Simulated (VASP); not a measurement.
# CoSi: a series over U, part 4 of 4

Wanted: how far the results for CoSi hang on the Hubbard correction. The start is a cell from a database of measured crystal structures.

VASP 6.6.1, plane waves and PAW; the level of theory is named at each step.

Still holding for the runs below: The magnetic state follows from one typed start and may not be the lowest. The k-mesh is coarse for a metal. A U on the itinerant d states of such a compound is hard to justify; it moves the bands at the Fermi level and favours large moments.

So far, largest spin moment in the PAW sphere (μB): step 4 (series over U, start order fm, U 4) 0.89; step 7 (series over U, start order AFM, U 5) 0.909.

The database entry behind the starting cell differs from later determinations by our own check (0.1 to 0.3 % short, probably kX units), so it need not match the best structure at ambient conditions.

## (11) Series over U, start order AFM, U 8

This step: PBEsol, DFT+U (Co d 8 eV), spin-polarised from an antiferromagnetic start; plane waves and PAW (Co, Si) (VASP 6.6.1).

INCAR

```
SYSTEM = CoSi
PREC = Normal
ENCUT = 350
EDIFF = 1E-06
NELM = 150
ISMEAR = 0
SIGMA = 0.05
LREAL = .FALSE.
ALGO = Normal
GGA = PS
NBANDS = 40
ISPIN = 2
MAGMOM = 2 -2 2 -2 0 0 0 0
LDAU = .TRUE.
LDAUTYPE = 2
LDAUL = 2 -1
LDAUU = 8 0
LDAUJ = 0 0
LDAUPRINT = 1
LASPH = .TRUE.
LMAXMIX = 4
LORBIT = 11
LWAVE = .FALSE.
LCHARG = .FALSE.
AMIX = 0.2
BMIX = 1E-04
AMIX_MAG = 0.8
BMIX_MAG = 1E-04
NEDOS = 1200
```

POSCAR

```
CoSi
1.0
    4.4380000000      0.0000000000      0.0000000000
    0.0000000000      4.4380000000      0.0000000000
    0.0000000000      0.0000000000      4.4380000000
Co Si
4 4
Direct
    0.8600000000      0.6400000000      0.3600000000
    0.6400000000      0.3600000000      0.8600000000
    0.3600000000      0.8600000000      0.6400000000
    0.1400000000      0.1400000000      0.1400000000
    0.1570000000      0.3430000000      0.6570000000
    0.3430000000      0.6570000000      0.1570000000
    0.6570000000      0.1570000000      0.3430000000
    0.8430000000      0.8430000000      0.8430000000
```

KPOINTS

```
Automatic mesh
0
Gamma
4 4 4
0 0 0
```

The projector-augmented-wave data sets are Co and Si (PBE family, release 64).

On the command line:

```bash
$ mpirun -np 1 vasp_std
```

The program printed:

```text
[... set-up lines as in an earlier step ...]
 entering main loop
       N       E                     dE             d eps       ncg     rms          rms(c)
DAV:   1     0.310597132942E+03    0.31060E+03   -0.16705E+04  4320   0.111E+03
DAV:   2    -0.941333132666E+01   -0.32001E+03   -0.30079E+03  4336   0.280E+02
DAV:   3    -0.347318508699E+02   -0.25319E+02   -0.24571E+02  5112   0.101E+02
DAV:   4    -0.353044618923E+02   -0.57261E+00   -0.57106E+00  4904   0.144E+01
[...]
DAV:   8    -0.333839027082E+02   -0.37742E+00   -0.15672E+00  6848   0.139E+01    0.655E+00
DAV:   9    -0.337361714849E+02   -0.35227E+00   -0.12221E+00  6232   0.950E+00    0.272E+00
DAV:  10    -0.339571110237E+02   -0.22094E+00   -0.37763E-01  6040   0.911E+00    0.188E+00
[... 103 further cycles ...]
DAV: 114    -0.345044724963E+02   -0.23163E-04   -0.36163E-05  6936   0.613E-02    0.348E-02
DAV: 115    -0.345045169267E+02   -0.44430E-04   -0.13362E-04  7816   0.151E-01    0.267E-02
DAV: 116    -0.345045680739E+02   -0.51147E-04   -0.43747E-04  8008   0.263E-01    0.170E-02
DAV: 117    -0.345045867698E+02   -0.18696E-04   -0.80295E-05  6688   0.806E-02    0.148E-02
[...]
DAV: 121    -0.345046182860E+02   -0.36855E-05   -0.11632E-04  7136   0.146E-01    0.665E-03
DAV: 122    -0.345046203298E+02   -0.20438E-05   -0.12851E-05  5832   0.469E-02    0.357E-03
DAV: 123    -0.345046205338E+02   -0.20397E-06   -0.25310E-06  2944   0.246E-02
   1 F= -.34504621E+02 E0= -.34503528E+02  d E =-.218595E-02  mag=    -0.0000
```

Wall time 7 min (1 MPI rank of AMD EPYC 9R14 (Zen 4), shared host); peak memory 0.16 GiB.

Parts of OUTCAR (step 11):

```text
  Total        9.2043024      5.2698181      5.0480279      0.0000000      0.0000000      0.0000000
  in kB      168.7095111     96.5927011     92.5274169      0.0000000      0.0000000      0.0000000
  external PRESSURE =     119.2765430 kB  Pullay stress =       0.0000000 kB

 POSITION                                       TOTAL-FORCE (eV/Angst)
 -----------------------------------------------------------------------------------
      3.81668      2.84032      1.59768        -0.160810     -0.048374     -0.333893
      2.84032      1.59768      3.81668         0.160810      0.048374     -0.333893
      1.59768      3.81668      2.84032        -0.160810      0.048374      0.333893
      0.62132      0.62132      0.62132         0.160810     -0.048374      0.333893
      0.69677      1.52223      2.91577        -0.149625      0.240878     -0.226739
      1.52223      2.91577      0.69677         0.149625     -0.240878     -0.226739
      2.91577      0.69677      1.52223        -0.149625     -0.240878      0.226739
      3.74123      3.74123      3.74123         0.149625      0.240878      0.226739
 -----------------------------------------------------------------------------------
    total drift:                               -0.000005     -0.000007     -0.000000

  FREE ENERGIE OF THE ION-ELECTRON SYSTEM (eV)
  ---------------------------------------------------
  free  energy   TOTEN  =       -34.5046205338 eV

  energy  without entropy=      -34.5024345792  energy(sigma->0) =      -34.50352756

 magnetization (x)
# of ion       s       p       d       tot
------------------------------------------
    1        0.013   0.014   1.655   1.683
    2       -0.013  -0.014  -1.655  -1.683
    3        0.013   0.014   1.655   1.683
    4       -0.013  -0.014  -1.655  -1.683
    5        0.009   0.013   0.000   0.022
    6       -0.009  -0.013   0.000  -0.022
    7        0.009   0.013   0.000   0.022
    8       -0.009  -0.013   0.000  -0.022
--------------------------------------------------
tot          0.000   0.000   0.000   0.000

[... 2 parts as in an earlier step ...]

[... 1 further part left out ...]
[key lines of the parts left out:]
E-fermi :  12.4989
```

Spin moment in the PAW sphere by atom:

```csv
atom,spin moment in the PAW sphere (μB)
Co1,1.68
Co2,-1.68
Co3,1.68
Co4,-1.68
Si5,0.02
Si6,-0.02
Si7,0.02
Si8,-0.02
```

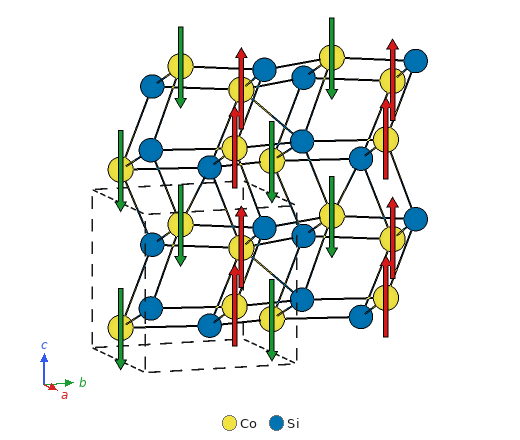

Spin moment in the PAW sphere as arrows, the longest 1.68 μB. Up and down stand for the sign. Arrows give size and sign along the axis of quantisation, drawn up and down the page. The two directions have two colours. 1×2×2 cells are drawn.

Energy at zero smearing: -34.50353 eV.

## (12) Summary

This step: DFT+U series, PBEsol; plane waves and PAW (VASP 6.6.1).

No new run; the numbers come from the runs before.

Energies at different U are not comparable. U series, by row:

```csv
U (eV),J (eV),LDAUTYPE,start,energy (eV/atom),mean moment (μB),gap on the mesh (eV),pressure (GPa)
0,0,-,fm,-7.469,0,0,-7.346
0,0,-,afm,-7.469,0,0,-7.365
4,0,2,fm,-5.699,0.89,0,-8.65
4,0,2,afm,-5.695,0.633,0.026,-12.9
5,0,2,fm,-5.335,1.13,0,-5.339
5,0,2,afm,-5.301,0.909,0.6058,-9.64
6,0.5,1,fm,-5.192,1.156,0,-4.426
6,0.5,1,afm,-5.136,0.962,0.4728,-6.925
8,0,2,fm,-4.38,1.308,0,-1.01
8,0,2,afm,-4.313,1.683,0,11.93
```

## (13) Results

```json
{
 "U = 0 eV, J = 0 eV, fm start": "mean size of the moments 0.00 μB",
 "U = 0 eV, J = 0 eV, afm start": "mean size of the moments 0.00 μB",
 "U = 4 eV, J = 0 eV, fm start": "mean size of the moments 0.89 μB",
 "U = 4 eV, J = 0 eV, afm start": "mean size of the moments 0.63 μB",
 "U = 5 eV, J = 0 eV, fm start": "mean size of the moments 1.13 μB",
 "U = 5 eV, J = 0 eV, afm start": "mean size of the moments 0.91 μB",
 "U = 6 eV, J = 0.5 eV, fm start": "mean size of the moments 1.16 μB",
 "U = 6 eV, J = 0.5 eV, afm start": "mean size of the moments 0.96 μB",
 "U = 8 eV, J = 0 eV, fm start": "mean size of the moments 1.31 μB",
 "U = 8 eV, J = 0 eV, afm start": "mean size of the moments 1.68 μB"
}
```

In words: For the ferromagnetic start without J, from U = 0 to 8 eV the mean moment goes from 0.00 to 1.31 μB, the cell stays metallic, and the pressure goes from -7.3 to -1.0 GPa. A jump between neighbouring rows can also mean that the runs ended in different spin or orbital states. U acts inside the PAW spheres, so the same number means something else in a code with other projectors.

## Correction: the electronic cycle stopped too early

The input and log of the run discussed here aren't shown above.

The electronic cycle of the single point of CoSi at PBEsol+U with LDAUU = 6 0 and MAGMOM = 2 -2 2 -2 0 0 0 0 ended like this:

```text
DAV: 128    -0.410847739925E+02   -0.35404E-04   -0.12667E-03  5704   0.279E-01    0.172E-01
DAV: 129    -0.410848002660E+02   -0.26274E-04   -0.12240E-04  4624   0.110E-01    0.171E-01
DAV: 130    -0.410848003630E+02   -0.96918E-07   -0.27031E-06  3480   0.168E-02
```

It met EDIFF = 1e-06 eV while the density's residual, rms(c) in the last column, was still 0.017. EDIFF only tests the change in energy from one step to the next, and that can pause while the density is still moving.

The rerun has a tighter EDIFF. Gentler mixing helps it to converge. Changes to INCAR:

```diff
-EDIFF = 1E-06
+EDIFF = 1E-09
-NELM = 150
+NELM = 500
-AMIX = 0.2
+AMIX = 0.1
-BMIX = 1E-04
+BMIX = 1
-AMIX_MAG = 0.8
+AMIX_MAG = 0.4
-BMIX_MAG = 1E-04
+BMIX_MAG = 1
+KPAR = 2
+AMIN = 0.01
```

KPAR shares the k points among the ranks. The runs side by side:

| run | EDIFF (eV) | last rms(c) | gap (eV) | pressure (GPa) | largest atomic moment (μB) | wall time |
| --- | --- | --- | --- | --- | --- | --- |
| first run | 1e-06 | 1.7e-02 | 0.473 | -6.92 | 0.962 | 7.7 min |
| test | 1e-08 | 2.9e-05 | 0.454 | -7.71 | 0.966 | 4.1 min |
| rerun | 1e-09 | 3.4e-06 | 0.454 | -7.71 | 0.966 | 4.8 min |

The last two rows agree within 0.001 eV, 0.01 GPa and 0.001 μB, so these results are converged in this setting to about that. The first run was on 1 MPI rank of AMD EPYC 9R14 (Zen 4), shared host. The new runs used another build of VASP 6.6.1, on 2 MPI ranks of AMD EPYC (Zen 3) in a virtual machine, shared host.

The pressure goes from -6.92 to -7.71 GPa. These values supersede the first ones. Other numbers and conclusions above still rest on the first settings, and may be off too.

[Lines on the potential files, build, host, timing and source positions are cut from VASP's logs without a mark.]

[Logs are printed without paths, hosts, clocks, repeated set-up lines and the standing remarks that a program may print on its own settings, such as how far it seeks lower states.]

[Hosts, paths, dates, database ids (printed as entryN), source tags and the programs' standing remarks are cut or masked in the printed files.]

[Runs that stopped without an error message from VASP are left out.]

[In band tables of VASP the shares of atoms and orbitals are scaled to a sum of 1 inside the atoms' spheres.]
